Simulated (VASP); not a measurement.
## Geometry relaxation, with input and output: LiTaO$_{2}$ (part 4 of 4)

LiTaO$_{2}$ (P1, 8 atoms in the cell); Kohn-Sham DFT of a periodic cell, PBE, VASP PAW PBE potentials, recommended, no spin polarisation (VASP 6.6.1); cutoff 520 eV, 7×7×2 k-mesh, Gaussian smearing of 0.05 eV. The structure was built on a prototype by a generator; it need not be a known phase.

Geometry of the input (Å; fractional positions):
```
3.0172  -0.0148  -0.0474
-1.5215  2.5465  0.0377
-0.1722  0.0588  10.6544
Li 0.9761  0.9843  0.5026
Li 0.0095  0.9913  0.9911
Ta 0.6762  0.3255  0.2525
Ta 0.3282  0.6604  0.7500
O  0.3117  0.6789  0.1283
O  0.3247  0.6525  0.3865
O  0.6616  0.3396  0.6266
O  0.7070  0.3547  0.8740
```

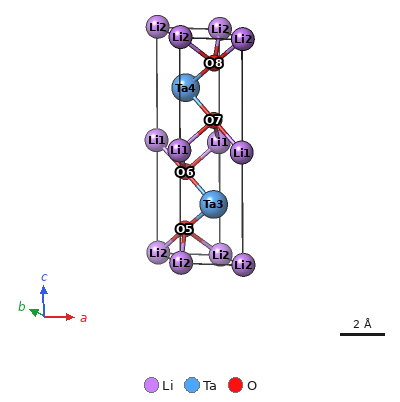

*The geometry at step 10, counting from 0 (ball-and-stick view of the cell of the calculation, seen slightly off an axis; atoms are numbered from 1 in the order of the input).*

## Parts of OUTCAR, continued
```
 k-point     2 :       0.1429    0.0000    0.0000
  band No.  band energies     occupation
      1     -39.8151      2.00000
      2     -39.8061      2.00000
      3     -29.1966      2.00000
      4     -29.1908      2.00000
      5     -28.6685      2.00000
      6     -28.6628      2.00000
      7     -28.4873      2.00000
      8     -28.4816      2.00000
      9     -14.3678      2.00000
     10     -14.2034      2.00000
     11     -13.3742      2.00000
     12     -13.1698      2.00000
     13      -1.8864      2.00000
     14      -1.0110      2.00000
     15       0.3432      2.00000
     16       0.3954      2.00000
     17       0.4421      2.00000
     18       1.1632      2.00000
     19       1.2859      2.00000
     20       1.3818      2.00000
     21       1.4966      2.00000
     22       1.6261      2.00000
     23       1.9021      2.00000
     24       2.4026      2.00000
     25       5.6647      2.00000
     26       5.6712      2.00000
     27       8.2671      0.00000
     28       8.5567      0.00000
     29       8.5849      0.00000
     30       8.6759      0.00000
     31       9.3971      0.00000

 k-point     3 :       0.2857    0.0000    0.0000
  band No.  band energies     occupation
      1     -39.8044      2.00000
      2     -39.7954      2.00000
      3     -29.1474      2.00000
      4     -29.1415      2.00000
      5     -29.0847      2.00000
      6     -29.0789      2.00000
      7     -28.5908      2.00000
      8     -28.5851      2.00000
      9     -13.8299      2.00000
     10     -13.6728      2.00000
     11     -13.4345      2.00000
     12     -13.2723      2.00000
     13      -1.4697      2.00000
     14      -0.9757      2.00000
     15      -0.5821      2.00000
     16      -0.3691      2.00000
     17       0.1324      2.00000
     18       0.2212      2.00000
     19       0.8965      2.00000
     20       1.0850      2.00000
     21       1.5694      2.00000
     22       1.6272      2.00000
     23       1.7716      2.00000
     24       2.0159      2.00000
     25       4.8703      2.00000
     26       5.1312      2.00000
     27       9.0414      0.00000
     28       9.2672      0.00000
     29       9.3534      0.00000
     30       9.6528      0.00000
     31       9.6993      0.00000

 k-point     4 :       0.4286    0.0000   -0.0000
  band No.  band energies     occupation
      1     -39.7959      2.00000
      2     -39.7869      2.00000
      3     -29.5062      2.00000
      4     -29.5001      2.00000
      5     -28.9929      2.00000
      6     -28.9872      2.00000
      7     -28.6722      2.00000
      8     -28.6665      2.00000
      9     -13.4802      2.00000
     10     -13.4025      2.00000
     11     -13.3663      2.00000
     12     -13.2771      2.00000
     13      -1.8144      2.00000
     14      -1.5598      2.00000
     15      -0.9568      2.00000
     16      -0.6750      2.00000
     17      -0.3920      2.00000
     18       0.3181      2.00000
     19       0.4882      2.00000
     20       0.7028      2.00000
     21       1.4651      2.00000
     22       1.6324      2.00000
     23       1.7083      2.00000
     24       1.9912      2.00000
     25       4.8525      2.00000
     26       5.1899      2.00000
     27       9.2067      0.00000
     28      10.0374      0.00000
     29      10.1896      0.00000
     30      10.3192      0.00000
     31      11.2915      0.00000

 k-point     5 :       0.0000    0.1429    0.0000
  band No.  band energies     occupation
      1     -39.8151      2.00000
      2     -39.8061      2.00000
      3     -29.1965      2.00000
      4     -29.1907      2.00000
      5     -28.6671      2.00000
      6     -28.6616      2.00000
      7     -28.4891      2.00000
      8     -28.4834      2.00000
      9     -14.3683      2.00000
     10     -14.2030      2.00000
     11     -13.3744      2.00000
     12     -13.1688      2.00000
     13      -1.8878      2.00000
     14      -1.0093      2.00000
     15       0.3424      2.00000
     16       0.3997      2.00000
     17       0.4381      2.00000
     18       1.1596      2.00000
     19       1.2868      2.00000
     20       1.3861      2.00000
     21       1.4918      2.00000
     22       1.6257      2.00000
     23       1.8932      2.00000
     24       2.4081      2.00000
     25       5.6615      2.00000
     26       5.6794      2.00000
     27       8.2773      0.00000
     28       8.5467      0.00000
     29       8.5872      0.00000
     30       8.6686      0.00000
     31       9.3963      0.00000

 [... the levels of 18 k-points are left out ...]

 k-point    24 :      -0.2857    0.4286    0.0000
  band No.  band energies     occupation
      1     -39.7977      2.00000
      2     -39.7886      2.00000
      3     -29.3413      2.00000
      4     -29.3355      2.00000
      5     -29.0136      2.00000
      6     -29.0078      2.00000
      7     -28.7530      2.00000
      8     -28.7473      2.00000
      9     -13.4903      2.00000
     10     -13.4624      2.00000
     11     -13.3526      2.00000
     12     -13.3338      2.00000
     13      -1.4122      2.00000
     14      -1.1114      2.00000
     15      -0.6862      2.00000
     16      -0.5310      2.00000
     17      -0.4867      2.00000
     18       0.1702      2.00000
     19       0.1844      2.00000
     20       0.8130      2.00000
     21       1.3311      2.00000
     22       1.5971      2.00000
     23       1.7142      2.00000
     24       1.9216      2.00000
     25       4.9242      2.00000
     26       5.1262      2.00000
     27       9.1142      0.00000
     28       9.2998      0.00000
     29       9.6956      0.00000
     30      10.2061      0.00000
     31      10.9516      0.00000

 [... further k-points ...]

------------------------ aborting loop because EDIFF is reached ----------------------------------------

  FORCE on cell =-STRESS in cart. coord.  units (eV):
  Direction    XX          YY          ZZ          XY          YZ          ZX
  --------------------------------------------------------------------------------------
  -------------------------------------------------------------------------------------
  Total       -0.0240039      0.0225624     -0.0116168      0.0098242      0.0008118      0.0003467
  in kB       -0.4943525      0.4646659     -0.2392451      0.2023256      0.0167180      0.0071400
  external PRESSURE =      -0.0896439 kB  Pullay stress =       0.0000000 kB

 VOLUME and BASIS-vectors are now :
 -----------------------------------------------------------------------------
  energy-cutoff  :      520.00
  volume of cell :       77.80
      direct lattice vectors                 reciprocal lattice vectors
     2.914399180  0.000532468 -0.000538766     0.343087675  0.198156025 -0.000090520
    -1.456820011  2.522340782  0.000356460    -0.000072420  0.396415303  0.000031503
     0.003277211 -0.000840340 10.581720705     0.000017471 -0.000003265  0.094502583

 POSITION                                       TOTAL-FORCE (eV/Angst)
 -----------------------------------------------------------------------------------
      1.44124      2.50469      5.31022        -0.006542      0.004105     -0.006608
      0.02709      0.00094      0.01855        -0.004033      0.003901     -0.009837
      1.44493      0.83130      2.65883        -0.001877      0.002447      0.002232
      0.01390      1.68525      7.95119         0.006770      0.008343      0.012415
     -0.01217      1.67272      1.31350         0.009316     -0.005887      0.011325
     -0.01348      1.67088      4.00393         0.015652      0.004060      0.005107
      1.47139      0.84477      6.60607        -0.009557     -0.004572     -0.010359
      1.47328      0.84581      9.29598        -0.009729     -0.012398     -0.004276
 -----------------------------------------------------------------------------------
    total drift:                                0.000838     -0.010172     -0.023571

  FREE ENERGIE OF THE ION-ELECTRON SYSTEM (eV)
  ---------------------------------------------------
  free  energy   TOTEN  =       -66.2982024029 eV

  energy  without entropy=      -66.2982024029  energy(sigma->0) =      -66.29820240

 reached required accuracy - stopping structural energy minimisation
```

## CONTCAR
```
LiTaO2
   1.00000000000000
     2.9143991803227074    0.0005324680730203   -0.0005387662414843
    -1.4568200108940221    2.5223407822619524    0.0003564603127760
     0.0032772110123990   -0.0008403404654411   10.5817207052360711
  Li              Ta              O
     2     2     4
Direct
     0.9903120912266693    0.9929604361389486    0.5018465998917967
     0.0094784260139731    0.0003713456018069    0.0017539472225237
     0.6602245861188741    0.3295199121025663    0.2512892905520410
     0.3379915740405662    0.6683068710459679    0.7514025444350183
     0.3271667173633737    0.6631339748142135    0.1241238952288406
     0.3261080546535913    0.6624895656469639    0.3783756519237186
     0.6716135490273575    0.3349826752879055    0.6243136556378931
     0.6722247215555853    0.3354781393616271    0.8785167451081625

  0.00000000E+00  0.00000000E+00  0.00000000E+00
  0.00000000E+00  0.00000000E+00  0.00000000E+00
  0.00000000E+00  0.00000000E+00  0.00000000E+00
  0.00000000E+00  0.00000000E+00  0.00000000E+00
  0.00000000E+00  0.00000000E+00  0.00000000E+00
  0.00000000E+00  0.00000000E+00  0.00000000E+00
  0.00000000E+00  0.00000000E+00  0.00000000E+00
  0.00000000E+00  0.00000000E+00  0.00000000E+00
```

## Trajectory as extended XYZ (Å, eV, eV/Å), 11 of the 20 frames kept, from step=0 to step=19
```
8
Lattice="3.0172 -0.0148 -0.0474 -1.5215 2.5465 0.0377 -0.1722 0.0588 10.6544" Properties=species:S:1:pos:R:3:forces:R:3 step=0 energy=-65.94817
Li    1.3610    2.5216    5.3456    0.0327   0.0078  -0.1601
Li   -1.6503    2.5824   10.5969    0.0249   0.0582   0.3615
Ta    1.5016    0.8338    2.6705   -0.8741   0.1669   1.3433
Ta   -0.1437    1.7210    7.9996    0.5404   0.7279  -0.3143
O    -0.1144    1.7317    1.3778    0.5224  -0.2991  -0.2561
O    -0.0797    1.6795    4.1276    0.3266   0.1009  -1.4242
O     1.3716    0.8917    6.6580   -0.0865  -0.0900   0.0275
O     1.4431    0.9441    9.2913   -0.4863  -0.6726   0.4224
8
Lattice="2.9364 -0.0065 -0.0466 -1.4739 2.5131 0.0339 -0.1659 0.0436 10.5864" Properties=species:S:1:pos:R:3:forces:R:3 step=2 energy=-66.18779
Li    1.3331    2.4895    5.3037    0.0718   0.0359  -0.0775
Li   -1.5969    2.5360   10.5363    0.0050   0.0636   0.4726
Ta    1.4394    0.8293    2.6921   -0.7053   0.1325  -0.8423
Ta   -0.1187    1.7115    7.9370    0.2393   0.2425   0.5098
O    -0.0918    1.7011    1.3592    0.3151  -0.2401   0.1872
O    -0.0632    1.6577    4.0572    0.3594   0.0734   0.2517
O     1.3358    0.8737    6.6154   -0.0163   0.0511  -0.7709
O     1.3945    0.9052    9.2435   -0.2691  -0.3588   0.2696
8
Lattice="2.9063 0.0018 -0.0398 -1.4517 2.5160 0.0268 -0.1387 0.0277 10.6302" Properties=species:S:1:pos:R:3:forces:R:3 step=4 energy=-66.25390
Li    1.3419    2.4939    5.3214    0.0752   0.0436  -0.0724
Li   -1.5478    2.5259   10.5923    0.0089   0.0379   0.4390
Ta    1.4024    0.8376    2.6873   -0.0139   0.0216  -0.0165
Ta   -0.0810    1.7188    7.9826   -0.1101  -0.0928  -0.3452
O    -0.0679    1.6929    1.3667    0.0421  -0.1357  -0.2031
O    -0.0333    1.6597    4.0686   -0.0702   0.1079  -0.1650
O     1.3391    0.8714    6.6185    0.1495   0.0757   0.1039
O     1.3918    0.8801    9.2970   -0.0816  -0.0581   0.2594
8
Lattice="2.9128 0.0028 -0.0349 -1.4541 2.5268 0.0240 -0.1208 0.0264 10.6437" Properties=species:S:1:pos:R:3:forces:R:3 step=6 energy=-66.26838
Li    1.3582    2.5067    5.3268    0.0684   0.0542  -0.0806
Li   -1.5318    2.5372   10.6231   -0.0164   0.0341   0.2765
Ta    1.4040    0.8435    2.6891    0.1152  -0.0329  -0.0837
Ta   -0.0687    1.7247    7.9824   -0.0665  -0.1092   0.3163
O    -0.0607    1.6931    1.3613    0.0003  -0.0556  -0.0038
O    -0.0257    1.6713    4.0668   -0.1479   0.0882  -0.1834
O     1.3592    0.8779    6.6282    0.1241   0.0316  -0.0148
O     1.4057    0.8778    9.3234   -0.0774  -0.0105  -0.2263
8
Lattice="2.9183 0.0017 -0.0230 -1.4577 2.5287 0.0181 -0.0784 0.0266 10.5770" Properties=species:S:1:pos:R:3:forces:R:3 step=8 energy=-66.28773
Li    1.3913    2.5145    5.2880    0.0260   0.0340   0.0543
Li   -1.4154    2.5180    0.0233   -0.0298   0.0235   0.0307
Ta    1.4176    0.8434    2.6659    0.0872  -0.0434  -0.0803
Ta   -0.0452    1.7159    7.9436    0.0699   0.0413  -0.0599
O    -0.0500    1.6799    1.3430    0.0454   0.0702  -0.1535
O    -0.0217    1.6857    4.0176   -0.1107  -0.0343   0.0859
O     1.4054    0.8846    6.5899   -0.0013  -0.0967  -0.0177
O     1.4317    0.8694    9.2696   -0.0867   0.0054   0.1406
8
Lattice="2.9156 0.0006 -0.0156 -1.4574 2.5205 0.0117 -0.0515 0.0150 10.5936" Properties=species:S:1:pos:R:3:forces:R:3 step=10 energy=-66.29315
Li    1.4079    2.5043    5.2965    0.0208   0.0243   0.0692
Li   -1.4172    2.5134    0.0378   -0.0364   0.0158  -0.0797
Ta    1.4285    0.8343    2.6630   -0.0484   0.0133   0.0328
Ta   -0.0242    1.7003    7.9548    0.0163   0.0133   0.0975
O    -0.0420    1.6718    1.3297    0.1016   0.0281  -0.0360
O    -0.0236    1.6784    4.0185   -0.0167  -0.0532  -0.0545
O     1.4269    0.8702    6.6009   -0.0041  -0.0891  -0.0088
O     1.4428    0.8529    9.2956   -0.0332   0.0474  -0.0205
8
Lattice="2.9135 0.0008 -0.0112 -1.4561 2.5204 0.0081 -0.0356 0.0093 10.5924" Properties=species:S:1:pos:R:3:forces:R:3 step=11 energy=-66.29525
Li    1.4175    2.5040    5.3001    0.0120   0.0006   0.0654
Li   -1.4184    2.5149    0.0352   -0.0334   0.0150  -0.0623
Ta    1.4304    0.8329    2.6637   -0.0068   0.0106  -0.0775
Ta   -0.0108    1.6964    7.9581   -0.0274  -0.0159  -0.0845
O    -0.0333    1.6723    1.3234    0.0600   0.0072   0.0335
O    -0.0211    1.6741    4.0134   -0.0149  -0.0216   0.0031
O     1.4373    0.8611    6.6009    0.0256  -0.0437   0.0817
O     1.4514    0.8497    9.2973   -0.0153   0.0477   0.0405
8
Lattice="2.9127 0.0010 -0.0067 -1.4556 2.5218 0.0047 -0.0192 0.0045 10.5879" Properties=species:S:1:pos:R:3:forces:R:3 step=13 energy=-66.29685
Li    1.4277    2.5052    5.3037    0.0017  -0.0095   0.0243
Li   -1.4208    2.5182    0.0314   -0.0254   0.0198  -0.0556
Ta    1.4334    0.8326    2.6610    0.0371   0.0034  -0.0358
Ta    0.0016    1.6934    7.9549   -0.0454  -0.0377  -0.0261
O    -0.0241    1.6738    1.3188    0.0184  -0.0022   0.0237
O    -0.0185    1.6712    4.0081   -0.0148   0.0080   0.0121
O     1.4492    0.8530    6.6018    0.0389  -0.0052   0.0569
O     1.4612    0.8489    9.2976   -0.0104   0.0234   0.0004
8
Lattice="2.9134 0.0008 -0.0035 -1.4561 2.5233 0.0026 -0.0073 0.0023 10.5819" Properties=species:S:1:pos:R:3:forces:R:3 step=15 energy=-66.29761
Li    1.4353    2.5067    5.3059   -0.0039  -0.0018   0.0125
Li   -1.4242    2.5215    0.0271   -0.0191   0.0118  -0.0347
Ta    1.4380    0.8325    2.6581    0.0300  -0.0008   0.0179
Ta    0.0087    1.6910    7.9508   -0.0208  -0.0232   0.0080
O    -0.0176    1.6749    1.3160    0.0022  -0.0101  -0.0111
O    -0.0171    1.6705    4.0039    0.0038   0.0235   0.0054
O     1.4599    0.8484    6.6020    0.0257   0.0107   0.0149
O     1.4686    0.8498    9.2947   -0.0178  -0.0099  -0.0130
8
Lattice="2.9144 0.0005 -0.0016 -1.4569 2.5231 0.0014 -0.0005 0.0012 10.5793" Properties=species:S:1:pos:R:3:forces:R:3 step=17 energy=-66.29802
Li    1.4394    2.5061    5.3079   -0.0059   0.0067   0.0020
Li   -1.4279    2.5231    0.0223   -0.0152   0.0041  -0.0182
Ta    1.4430    0.8318    2.6583   -0.0020   0.0053  -0.0203
Ta    0.0115    1.6878    7.9493    0.0098   0.0082   0.0196
O    -0.0143    1.6742    1.3140    0.0112  -0.0096   0.0114
O    -0.0157    1.6711    4.0024    0.0237   0.0089   0.0257
O     1.4678    0.8464    6.6035   -0.0012   0.0027  -0.0150
O     1.4721    0.8490    9.2933   -0.0203  -0.0263  -0.0052
8
Lattice="2.9144 0.0005 -0.0005 -1.4568 2.5223 0.0004 0.0033 -0.0008 10.5817" Properties=species:S:1:pos:R:3:forces:R:3 step=19 energy=-66.29820
Li    1.4412    2.5047    5.3102   -0.0065   0.0041  -0.0066
Li    0.0271    0.0009    0.0186   -0.0040   0.0039  -0.0098
Ta    1.4449    0.8313    2.6588   -0.0019   0.0024   0.0022
Ta    0.0139    1.6852    7.9512    0.0068   0.0083   0.0124
O    -0.0122    1.6727    1.3135    0.0093  -0.0059   0.0113
O    -0.0135    1.6709    4.0039    0.0157   0.0041   0.0051
O     1.4714    0.8448    6.6061   -0.0096  -0.0046  -0.0104
O     1.4733    0.8458    9.2960   -0.0097  -0.0124  -0.0043
```

## Summary

| quantity | value |
| --- | --- |
| outcome | converged |
| space group (tolerance 0.01 Å) | P1 (1) |
| electrons treated | 52 |
| free energy | −66.2982 eV |
| Fermi energy | 6.620 eV |
| gap on the k-point mesh | 1.89 eV |
| pressure | −0.01 GPa |
| final volume | 77.80 Å³ |
| largest force (length of the vector) at the end | 0.017 eV/Å |
| final cell | a = 2.914 Å, b = 2.913 Å, c = 10.582 Å, α = 90.01°, β = 89.99°, γ = 120.00° |
| wall time | 22 min |
| peak memory | 0.21 GiB |

## Remarks

Spin–orbit coupling is left out, which matters for Ta.

Hardware: one MPI rank of Intel Xeon Platinum 8259CL (Skylake/Cascade Lake). The host was shared with other jobs.

A second look at the settings:

The output of the VASP run above holds a warning:

```
You have a (more or less) 'small supercell' and for smaller cells
it is recommended to use the reciprocal-space projection scheme!
The real-space optimization is not efficient for small cells and it
is also less accurate ...
Therefore, set LREAL=.FALSE. in the INCAR file.
```

LREAL = Auto evaluates the projectors on a real-space grid. That approximation is meant to save time in large cells, and LREAL = .FALSE. avoids its error.

The run was repeated with this line in the INCAR, and nothing else changed:

```
LREAL = .FALSE.
```

The warning no longer appears.

|  | first run | second run |
| --- | --- | --- |
| energy per atom, σ → 0 (eV) | -8.2873 | -8.2872 |
| relaxed volume per atom (Å³) | 9.72 | 9.73 |
| relaxed length of the first cell vector (Å) | 2.914 | 2.914 |
| relaxed length of the second cell vector (Å) | 2.913 | 2.913 |
| relaxed length of the third cell vector (Å) | 10.582 | 10.591 |
| gap on the k mesh (eV) | 1.89 | 1.89 |

Here the values hardly move, which could only be known by checking.

Both runs used VASP 6.6.1, the later one in a build with local bug fixes. The second took 9.1 min on one core of an Intel Xeon 6975P-C, on a shared host.

The calculation was launched with:

```sh
cat potpaw_PBE.64/Li_sv/POTCAR potpaw_PBE.64/Ta_pv/POTCAR potpaw_PBE.64/O/POTCAR > POTCAR
mpirun -np 1 vasp_std > vasp.out
```
